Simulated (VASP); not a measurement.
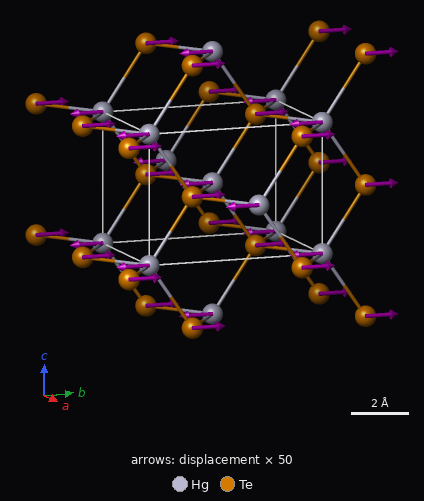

A relaxation of a crystal of HgTe (a generated structure, set up in Imm2). The starting structure is drawn; purple arrows show the displacements (the part carried along by the change of the cell is left out), magnified 50 times.

The picture is a ball-and-stick view of the cell of the calculation, seen slightly off an axis.

The run lets the atoms and part of the cell move.

These are results of VASP, Kohn-Sham DFT of a periodic cell, LDA, VASP PAW LDA potentials, recommended, not measurements.

The input:
```
SYSTEM = HgTe
PREC     = Accurate       ! precision mode
ENCUT    = 220            ! plane-wave cutoff, eV
EDIFF    = 1E-6           ! SCF threshold, eV
ISMEAR   = 0              ! smearing method
SIGMA    = 0.02           ! smearing width, eV
LREAL    = .FALSE.        ! projectors in reciprocal space
LASPH    = .TRUE.         ! aspherical terms in the spheres
NELM     = 80             ! most SCF steps
ALGO     = Normal         ! electronic algorithm
ISIF     = 3              ! what is computed and relaxed
LWAVE    = .FALSE.        ! write WAVECAR
LCHARG   = .FALSE.        ! write CHGCAR
GGA      = CA             ! functional
IBRION   = 2              ! ionic algorithm
NSW      = 60             ! ionic steps
EDIFFG   = -0.005         ! ionic threshold
LATTICE_CONSTRAINTS= .FALSE. .FALSE. .TRUE.
```

Launched with:
```bash
cat potpaw_LDA.64/Hg/POTCAR potpaw_LDA.64/Te/POTCAR > POTCAR
mpirun -np 1 vasp_std > vasp.out
```

Question: What happened in the run?

Answer: The largest moves relative to the cell, 0.025 Å, are those of Hg and Te atoms. By element the largest moves are Te 0.025 Å, Hg 0.025 Å. Cell: a unchanged at 4.612 Å, b unchanged at 6.522 Å, c 4.702 → 4.480 Å (−4.7 %). Volume −4.7 %. Some distances before and after: Hg–Te 2.861 → 2.800 Å, Hg–Te 2.824 → 2.796 Å. Bond angles that change, for instance: Te–Hg–Te 110.5° → 106.3°, Hg–Te–Hg 110.5° → 106.3°. The space group stays Imm2 (No. 44). After 8 geometry steps the energy has fallen by 88.7 meV per cell of the calculation. The largest force component goes from 0.1 to 0.0028 eV/Å. The pressure goes from −4.09 to −1.30 GPa. It ran on 1 thread of Intel(R) Xeon(R) 6975P-C (Granite Rapids), with other jobs on the host.

The LDA cell relaxation behind this (4 atoms in its input) needed 14 s of wall time on one MPI rank of Intel Xeon 6975P-C (Granite Rapids). The machine was shared with other jobs, which can slow a run.

Refining the calculation:

A setting needs another look in the VASP run above. ENCUT = 220 eV lies below the default cutoff (ENMAX) of the Hg potential. An incomplete basis shows most in the stress, where it acts as a false pressure (Pulay stress), and so also in a relaxed cell. The usual choice for stresses is about 1.3 times the largest ENMAX.

The run was repeated with this line in the INCAR, all else as before:

```
ENCUT = 310
```

|  | first run | second run |
| --- | --- | --- |
| relaxed volume per atom (Å³) | 33.69 | 33.98 |
| relaxed length of the third cell vector (Å) | 4.480 | 4.519 |

With the change the relaxed volume per atom grows by 0.29 Å³ (0.9 %). As far as this setting goes, the second run's values are the better ones. But the second run ends far from its input cell, whose plane waves it kept, so it should be relaxed again from there. The other settings and the input cell are as before, and weren't tested. The table's cell vectors are those of the input file, which needn't be the axes named or drawn above. Both runs hold part of the cell fixed (LATTICE_CONSTRAINTS).

Both runs used VASP 6.6.1, the later one in a build with local bug fixes that don't change this comparison. The second took 33 s on one core of an Intel Xeon Platinum 8375C, on a shared host.
